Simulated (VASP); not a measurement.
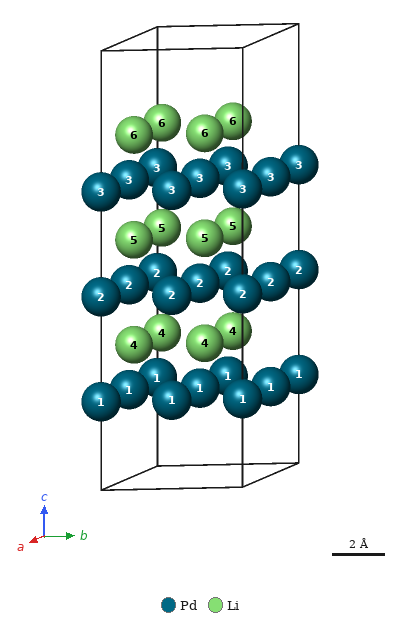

*The input geometry (spheres-only view of the 2 × 2 repeat of the cell, with the vacuum cut short, seen slightly off an axis; atoms are numbered from 1 in the order of the input).*

## Run report: LiPd, geometry relaxation (part 1 of 3)

The run: geometry relaxation of LiPd (slab, 6 atoms in the cell). Method and program: Kohn-Sham DFT of a periodic cell, PBE with ULG, VASP PAW PBE potentials, minimal, release 54, no spin polarisation (VASP 6.6.1).

The structure derives from an entry of the Crystallography Open Database. It belongs to a series of runs on one base structure; here: the (0 0 1) slab of LiPd, cut from the database cell, not relaxed.

OSZICAR
```
N       E                     dE             d eps       ncg     rms          rms(c)
DAV:   1     0.176995996445E+03    0.17700E+03   -0.13305E+04   656   0.130E+03
DAV:   2    -0.127858945480E+02   -0.18978E+03   -0.17841E+03   792   0.256E+02
DAV:   3    -0.244411730654E+02   -0.11655E+02   -0.10714E+02   812   0.570E+01
DAV:   4    -0.250571550415E+02   -0.61598E+00   -0.56229E+00   768   0.125E+01
DAV:   5    -0.250887492536E+02   -0.31594E-01   -0.31280E-01   872   0.264E+00    0.991E+00
DAV:   6    -0.250897807872E+02   -0.10315E-02   -0.29033E+01   776   0.346E+01    0.905E+00
DAV:   7    -0.327562365784E+02   -0.76665E+01   -0.39604E+01  1004   0.301E+01    0.216E+01
DAV:   8    -0.229783590712E+02    0.97779E+01   -0.60192E+01   996   0.272E+01    0.580E+00
DAV:   9    -0.234353269102E+02   -0.45697E+00   -0.15520E+01   796   0.174E+01    0.446E+00
DAV:  10    -0.229743060647E+02    0.46102E+00   -0.25634E+00   760   0.102E+01    0.317E+00
DAV:  11    -0.229454475837E+02    0.28858E-01   -0.16086E+00   780   0.599E+00    0.163E+00
DAV:  12    -0.229512134750E+02   -0.57659E-02   -0.70367E-01   776   0.276E+00    0.159E+00
DAV:  13    -0.229443702398E+02    0.68432E-02   -0.56012E-02   724   0.104E+00    0.141E+00
DAV:  14    -0.229398010851E+02    0.45692E-02   -0.33450E-01   840   0.382E+00    0.154E+00
DAV:  15    -0.229064402230E+02    0.33361E-01   -0.16917E-01   888   0.220E+00    0.608E-01
DAV:  16    -0.228998419769E+02    0.65982E-02   -0.14999E-02   772   0.103E+00    0.308E-01
DAV:  17    -0.228989486011E+02    0.89338E-03   -0.43327E-03   828   0.700E-01    0.281E-01
DAV:  18    -0.228983350035E+02    0.61360E-03   -0.21367E-03   728   0.377E-01    0.972E-02
DAV:  19    -0.228982129638E+02    0.12204E-03   -0.49736E-04   816   0.146E-01    0.578E-02
DAV:  20    -0.228981269640E+02    0.86000E-04   -0.16584E-04   740   0.807E-02    0.342E-02
DAV:  21    -0.228981943463E+02   -0.67382E-04   -0.74678E-05   740   0.698E-02    0.378E-02
DAV:  22    -0.228981935040E+02    0.84226E-06   -0.76263E-05   668   0.701E-02    0.192E-02
DAV:  23    -0.228982347258E+02   -0.41222E-04   -0.25006E-05   692   0.428E-02    0.157E-02
DAV:  24    -0.228982841949E+02   -0.49469E-04   -0.24187E-05   740   0.412E-02    0.979E-03
DAV:  25    -0.228983032678E+02   -0.19073E-04   -0.32944E-06   656   0.158E-02    0.568E-03
DAV:  26    -0.228983577959E+02   -0.54528E-04   -0.52141E-06   644   0.127E-02    0.875E-03
DAV:  27    -0.228983646840E+02   -0.68881E-05   -0.92324E-07   412   0.818E-03    0.794E-03
DAV:  28    -0.228983783267E+02   -0.13643E-04   -0.12150E-06   460   0.114E-02    0.513E-03
DAV:  29    -0.228983811421E+02   -0.28155E-05   -0.59574E-07   488   0.563E-03    0.269E-03
DAV:  30    -0.228983821227E+02   -0.98059E-06   -0.36327E-07   396   0.408E-03
   1 F= -.22953829E+02 E0= -.22951434E+02  d E =-.229538E+02
       N       E                     dE             d eps       ncg     rms          rms(c)
DAV:   1    -0.229075725186E+02   -0.91914E-02   -0.19296E+00   640   0.783E+00    0.167E-01
DAV:   2    -0.229152470693E+02   -0.76746E-02   -0.99516E-02   724   0.171E+00    0.781E-01
DAV:   3    -0.229101061981E+02    0.51409E-02   -0.71116E-02   724   0.147E+00    0.252E-01
DAV:   4    -0.229093229862E+02    0.78321E-03   -0.37022E-03   844   0.634E-01    0.166E-01
DAV:   5    -0.229090455841E+02    0.27740E-03   -0.23057E-03   848   0.391E-01    0.110E-01
DAV:   6    -0.229089992981E+02    0.46286E-04   -0.17654E-03   816   0.337E-01    0.105E-01
DAV:   7    -0.229087100108E+02    0.28929E-03   -0.71819E-04   796   0.191E-01    0.173E-02
DAV:   8    -0.229087091398E+02    0.87107E-06   -0.30473E-05   780   0.444E-02    0.615E-03
DAV:   9    -0.229087091874E+02   -0.47636E-07   -0.27337E-06   624   0.983E-03
   2 F= -.22964219E+02 E0= -.22961836E+02  d E =-.103900E-01
       N       E                     dE             d eps       ncg     rms          rms(c)
DAV:   1    -0.229118371763E+02   -0.31280E-02   -0.10486E+01   640   0.183E+01    0.356E-01
DAV:   2    -0.229437922278E+02   -0.31955E-01   -0.36476E-01   728   0.354E+00    0.106E+00
DAV:   3    -0.229300719525E+02    0.13720E-01   -0.22332E-01   704   0.286E+00    0.460E-01
DAV:   4    -0.229194214108E+02    0.10651E-01   -0.18293E-02   872   0.154E+00    0.242E-01
DAV:   5    -0.229197325250E+02   -0.31111E-03   -0.43545E-03   832   0.525E-01    0.200E-01
DAV:   6    -0.229214860213E+02   -0.17535E-02   -0.14693E-02   920   0.861E-01    0.409E-01
DAV:   7    -0.229201386152E+02    0.13474E-02   -0.14212E-03   728   0.288E-01    0.246E-01
DAV:   8    -0.229181958675E+02    0.19427E-02   -0.30751E-03   740   0.376E-01    0.300E-02
DAV:   9    -0.229181830217E+02    0.12846E-04   -0.19894E-04   788   0.980E-02    0.485E-02
DAV:  10    -0.229181637032E+02    0.19319E-04   -0.23465E-05   768   0.641E-02    0.946E-03
DAV:  11    -0.229181680993E+02   -0.43961E-05   -0.87864E-06   764   0.222E-02    0.202E-02
DAV:  12    -0.229181630410E+02    0.50582E-05   -0.42274E-06   520   0.237E-02    0.351E-03
DAV:  13    -0.229181638428E+02   -0.80172E-06   -0.76920E-07   492   0.723E-03
   3 F= -.22973833E+02 E0= -.22971516E+02  d E =-.200039E-01
       N       E                     dE             d eps       ncg     rms          rms(c)
DAV:   1    -0.229181773793E+02   -0.14338E-04   -0.18442E-02   640   0.764E-01    0.175E-02
DAV:   2    -0.229182395719E+02   -0.62193E-04   -0.39535E-04   720   0.173E-01    0.693E-02
DAV:   3    -0.229182126872E+02    0.26885E-04   -0.94945E-05   744   0.130E-01    0.414E-02
DAV:   4    -0.229181939550E+02    0.18732E-04   -0.47159E-05   876   0.703E-02    0.142E-02
DAV:   5    -0.229181911388E+02    0.28162E-05   -0.20608E-05   752   0.330E-02    0.985E-03
DAV:   6    -0.229181912242E+02   -0.85426E-07   -0.14685E-05   584   0.287E-02    0.947E-03
DAV:   7    -0.229181890513E+02    0.21729E-05   -0.55583E-06   668   0.170E-02    0.954E-04
DAV:   8    -0.229181891944E+02   -0.14315E-06   -0.26523E-07   396   0.406E-03
   4 F= -.22973851E+02 E0= -.22971524E+02  d E =-.200222E-01
       N       E                     dE             d eps       ncg     rms          rms(c)
DAV:   1    -0.229189758675E+02   -0.78682E-03   -0.83903E-02   640   0.173E+00    0.112E-01
DAV:   2    -0.229252058681E+02   -0.62300E-02   -0.62709E-02   864   0.110E+00    0.729E-01
DAV:   3    -0.229198094706E+02    0.53964E-02   -0.50932E-02   940   0.136E+00    0.151E-01
DAV:   4    -0.229189749045E+02    0.83457E-03   -0.13324E-03   836   0.312E-01    0.429E-02
DAV:   5    -0.229189327994E+02    0.42105E-04   -0.23175E-04   768   0.949E-02    0.262E-02
DAV:   6    -0.229189254756E+02    0.73238E-05   -0.43474E-05   752   0.478E-02    0.110E-02
DAV:   7    -0.229189226129E+02    0.28627E-05   -0.19937E-05   740   0.298E-02    0.824E-03
DAV:   8    -0.229189216684E+02    0.94449E-06   -0.33292E-06   556   0.158E-02
   5 F= -.22974587E+02 E0= -.22972299E+02  d E =-.735764E-03
       N       E                     dE             d eps       ncg     rms          rms(c)
DAV:   1    -0.229194737463E+02   -0.55113E-03   -0.70955E-01   640   0.504E+00    0.223E-01
DAV:   2    -0.229352959409E+02   -0.15822E-01   -0.16867E-01   836   0.199E+00    0.104E+00
DAV:   3    -0.229234812546E+02    0.11815E-01   -0.13976E-01   900   0.231E+00    0.213E-01
DAV:   4    -0.229196553464E+02    0.38259E-02   -0.82996E-03   860   0.790E-01    0.131E-01
DAV:   5    -0.229193840673E+02    0.27128E-03   -0.90602E-04   804   0.231E-01    0.512E-02
DAV:   6    -0.229193424257E+02    0.41642E-04   -0.16628E-04   708   0.906E-02    0.381E-02
DAV:   7    -0.229193407526E+02    0.16731E-05   -0.30537E-04   740   0.833E-02    0.394E-02
DAV:   8    -0.229193187911E+02    0.21962E-04   -0.75851E-05   788   0.887E-02    0.295E-02
DAV:   9    -0.229193100853E+02    0.87058E-05   -0.74575E-06   732   0.272E-02    0.939E-03
DAV:  10    -0.229193099829E+02    0.10237E-06   -0.56822E-06   680   0.162E-02
   6 F= -.22974986E+02 E0= -.22972815E+02  d E =-.113523E-02
       N       E                     dE             d eps       ncg     rms          rms(c)
DAV:   1    -0.229195309747E+02   -0.22089E-03   -0.85841E-02   640   0.175E+00    0.129E-01
DAV:   2    -0.229242227422E+02   -0.46918E-02   -0.83089E-03   844   0.132E+00    0.384E-01
DAV:   3    -0.229207792708E+02    0.34435E-02   -0.11279E-02   868   0.109E+00    0.202E-01
DAV:   4    -0.229195850983E+02    0.11942E-02   -0.28937E-03   912   0.412E-01    0.114E-01
DAV:   5    -0.229195208706E+02    0.64228E-04   -0.35818E-04   756   0.116E-01    0.553E-02
DAV:   6    -0.229194789146E+02    0.41956E-04   -0.12274E-04   868   0.109E-01    0.351E-02
DAV:   7    -0.229194696189E+02    0.92957E-05   -0.24764E-05   836   0.705E-02    0.206E-02
DAV:   8    -0.229194668813E+02    0.27376E-05   -0.40618E-06   696   0.165E-02    0.106E-02
DAV:   9    -0.229194659646E+02    0.91670E-06   -0.11700E-06   480   0.142E-02
   7 F= -.22975138E+02 E0= -.22972928E+02  d E =-.128706E-02
       N       E                     dE             d eps       ncg     rms          rms(c)
DAV:   1    -0.229195756805E+02   -0.10880E-03   -0.78746E-02   640   0.153E+00    0.357E-02
DAV:   2    -0.229198850974E+02   -0.30942E-03   -0.14935E-03   772   0.369E-01    0.174E-01
DAV:   3    -0.229197552191E+02    0.12988E-03   -0.42693E-04   784   0.287E-01    0.728E-02
DAV:   4    -0.229196583201E+02    0.96899E-04   -0.22639E-04   888   0.139E-01    0.270E-02
DAV:   5    -0.229196454134E+02    0.12907E-04   -0.21024E-05   744   0.354E-02    0.145E-02
DAV:   6    -0.229196452922E+02    0.12115E-06   -0.31261E-05   724   0.316E-02    0.980E-03
DAV:   7    -0.229196426441E+02    0.26481E-05   -0.34248E-05   708   0.393E-02    0.110E-02
DAV:   8    -0.229196402862E+02    0.23580E-05   -0.52865E-06   520   0.189E-02    0.197E-03
DAV:   9    -0.229196402573E+02    0.28832E-07   -0.35822E-07   364   0.396E-03
   8 F= -.22975290E+02 E0= -.22973085E+02  d E =-.151811E-03
       N       E                     dE             d eps       ncg     rms          rms(c)
DAV:   1    -0.229194067387E+02    0.23355E-03   -0.55517E-01   640   0.407E+00    0.873E-02
DAV:   2    -0.229210756108E+02   -0.16689E-02   -0.11858E-02   768   0.890E-01    0.405E-01
DAV:   3    -0.229204302334E+02    0.64538E-03   -0.47474E-03   784   0.705E-01    0.149E-01
DAV:   4    -0.229200456508E+02    0.38458E-03   -0.13543E-03   876   0.334E-01    0.850E-02
DAV:   5    -0.229199115967E+02    0.13405E-03   -0.19866E-04   792   0.115E-01    0.398E-02
DAV:   6    -0.229199182162E+02   -0.66195E-05   -0.25763E-04   740   0.860E-02    0.259E-02
DAV:   7    -0.229199010659E+02    0.17150E-04   -0.30546E-04   784   0.117E-01    0.447E-02
DAV:   8    -0.229198736040E+02    0.27462E-04   -0.38711E-05   788   0.623E-02    0.666E-03
DAV:   9    -0.229198730302E+02    0.57382E-06   -0.29938E-06   576   0.123E-02
   9 F= -.22975463E+02 E0= -.22973266E+02  d E =-.325292E-03
       N       E                     dE             d eps       ncg     rms          rms(c)
DAV:   1    -0.229198932725E+02   -0.19669E-04   -0.77524E-02   640   0.161E+00    0.281E-02
DAV:   2    -0.229201899063E+02   -0.29663E-03   -0.15052E-03   744   0.319E-01    0.116E-01
DAV:   3    -0.229200549157E+02    0.13499E-03   -0.55464E-04   740   0.256E-01    0.673E-02
DAV:   4    -0.229199712245E+02    0.83691E-04   -0.15816E-04   768   0.119E-01    0.270E-02
DAV:   5    -0.229199674813E+02    0.37431E-05   -0.24040E-05   816   0.408E-02    0.184E-02
DAV:   6    -0.229199651126E+02    0.23688E-05   -0.28940E-05   792   0.394E-02    0.131E-02
DAV:   7    -0.229199597668E+02    0.53458E-05   -0.22575E-05   752   0.305E-02    0.391E-03
DAV:   8    -0.229199596217E+02    0.14507E-06   -0.10217E-06   416   0.989E-03
  10 F= -.22975528E+02 E0= -.22973318E+02  d E =-.642749E-04
```

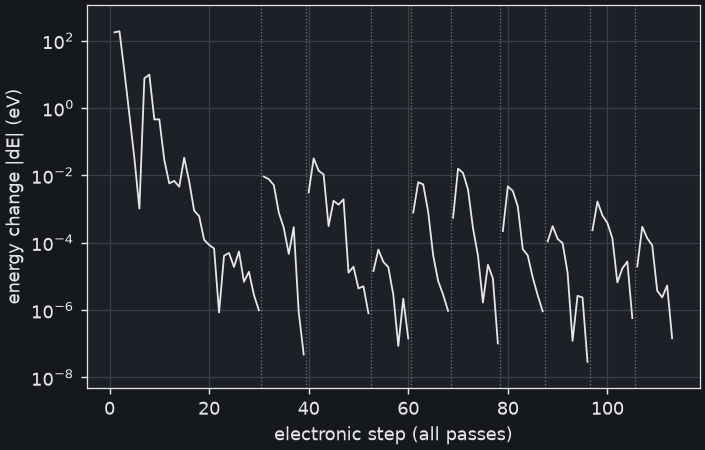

*Convergence of the self-consistent field: energy change |dE| against the electronic step. Each stretch between dotted lines is the SCF of one geometry step of a relaxation.*

The 10 ionic steps take 8 to 30 electronic steps each. The density is held fixed in the first few steps, and dE rises again when its update begins.

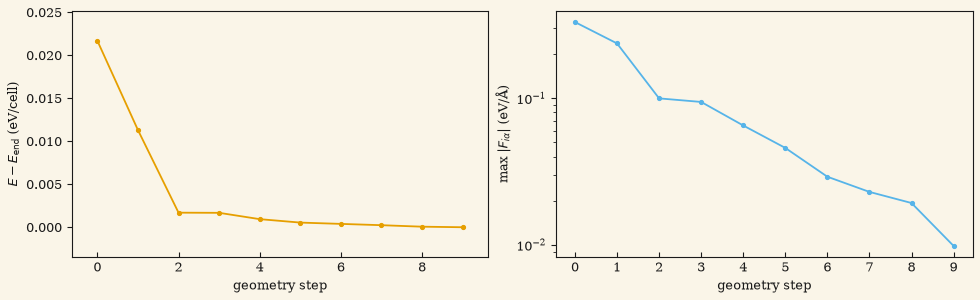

*Progress of the relaxation, step by step (steps are counted from 0).*

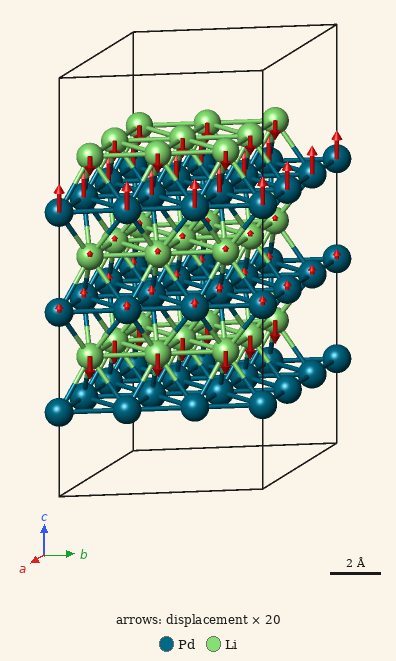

*The starting structure with the displacements as red arrows, magnified 20 times (ball-and-stick view of the 3 × 3 repeat of the cell, with the vacuum cut short, seen slightly off an axis).*

Over 9 geometry steps the energy falls by 21.7 meV per cell of the calculation. Largest force component: 0.33 eV/Å at the start, 0.0098 eV/Å at the end. Pd3 moves most: 0.060 Å. By element the largest moves are Pd 0.060 Å, Li 0.049 Å. The cell stays as it was. Among the contacts that change: Pd3–Li6 2.618 → 2.539 Å, Pd2–Li4 2.618 → 2.673 Å, Pd3–Li5 2.618 → 2.655 Å, Pd1–Li4 2.618 → 2.581 Å. (Atoms are counted from 1 in the order of the input.)

Parts of OUTCAR
```
SYSTEM = LiPd
   PREC = Accurate
   ENCUT = 500
   EDIFF = 1E-6
   ISMEAR = -1
   LREAL = .FALSE.
   LASPH = .TRUE.
   NELM = 60
   ISIF = 2
   GGA = PE
   IVDW = 3
   IBRION = 2
   NSW = 60
   EDIFFG = -0.01
  IVDW =   3
  VDW_C6 =    0.238   0.045 Jnm^6/mol
  VDW_R0 =    2.899   2.451 A
  VDW_RADIUS =    50.000 A
  VDW_S6 =    0.7012 A
  VDW_D =    0.6966 A

 ion  position               nearest neighbor table
   1  0.000  0.000  0.296-   4 2.62   4 2.62   4 2.62
   2  0.000  0.000  0.459-   4 2.62   4 2.62   4 2.62   5 2.62   5 2.62   5 2.62
   3  0.000  0.000  0.623-   6 2.62   5 2.62   6 2.62   6 2.62   5 2.62   5 2.62
   4  0.667  0.333  0.377-   1 2.62   2 2.62   1 2.62   1 2.62   2 2.62   2 2.62
   5  0.667  0.333  0.541-   3 2.62   3 2.62   3 2.62   2 2.62   2 2.62   2 2.62
   6  0.667  0.333  0.704-   3 2.62   3 2.62   3 2.62

  LATTYP: Found a hexagonal cell.
 ALAT       =     2.7669990074
 C/A-ratio  =     9.1696816414

  Lattice vectors:

 A1 = (   2.7669990074,   0.0000000000,   0.0000000000)
 A2 = (  -1.3834995037,   2.3962914327,   0.0000000000)
 A3 = (   0.0000000000,   0.0000000000,  25.3725000000)

Analysis of symmetry for initial positions (statically):
=====================================================================
 Subroutine PRICEL returns:
 Original cell was already a primitive cell.

 Routine SETGRP: Setting up the symmetry group for a
 hexagonal supercell.

 Subroutine GETGRP returns: Found  6 space group operations
 (whereof  6 operations were pure point group operations)
 out of a pool of 24 trial point group operations.

The static configuration has the point symmetry C_3v.

Analysis of symmetry for dynamics (positions and initial velocities):
=====================================================================
 Subroutine PRICEL returns:
 Original cell was already a primitive cell.

 Routine SETGRP: Setting up the symmetry group for a
 hexagonal supercell.

 Subroutine GETGRP returns: Found  6 space group operations
 (whereof  6 operations were pure point group operations)
 out of a pool of 24 trial point group operations.

The dynamic configuration has the point symmetry C_3v.

 Subroutine INISYM returns: Found  6 space group operations
 (whereof  6 operations are pure point group operations),
 and found     1 'primitive' translations

----------------------------------------------------------------------------------------

                                     Primitive cell

  volume of cell :     168.2333

  direct lattice vectors                    reciprocal lattice vectors
     2.766999007  0.000000000  0.000000000     0.361402370  0.208655756  0.000000000
    -1.383499504  2.396291433  0.000000000     0.000000000  0.417311512  0.000000000
     0.000000000  0.000000000 25.372500000     0.000000000  0.000000000  0.039412750

  length of vectors
     2.766999007  2.766999007 25.372500000     0.417311512  0.417311512  0.039412750

  position of ions in fractional coordinates (direct lattice)
     0.000000000  0.000000000  0.295595625
     0.000000000  0.000000000  0.459119125
     0.000000000  0.000000000  0.622642625
     0.666666667  0.333333333  0.377357375
     0.666666667  0.333333333  0.540880875
     0.666666667  0.333333333  0.704404375

  ion indices of the primitive-cell ions
   primitive index   ion index
                 1           1
                 2           2
                 3           3
                 4           4
                 5           5
                 6           6
```

The VASP run behind this (6 atoms in its input) took 9.1 min on one MPI rank of Intel Xeon Platinum 8375C (Ice Lake). Launch command: `mpirun -np 1 vasp_std > vasp.out`. The host was shared, so the time is rough.

Checking the settings:

The output of the VASP run above holds a warning:

```
Your highest band is occupied at some k-points! Unless you are
performing a calculation for an insulator or semiconductor, without
unoccupied bands, you have included TOO FEW BANDS!! Please increase
the parameter NBANDS in file INCAR to ensure that the highest band
is unoccupied at all k-points. It is always recommended to include
a few unoccupied bands to accelerate the convergence of
molecular-dynamics runs (even for insulators or semiconductors),
since the presence of unoccupied bands improves wavefunction
prediction and helps to suppress 'band-crossings'.
```

With 20 bands the highest one wasn't always empty. A run without an empty band can't tell whether further states should be occupied, and if they should, its results are off.

The run was repeated with this line in the INCAR, all else as before:

```
NBANDS = 28
```

The warning no longer appears.

|  | first run | second run |
| --- | --- | --- |
| energy per atom, σ → 0 (eV) | -3.8289 | -3.8289 |

Here the values hardly move, which could only be known by checking.

Both runs used VASP 6.6.1, the later one in a build with local bug fixes. The second took 198 s on one core of an Intel Xeon 6975P-C, on a shared host.
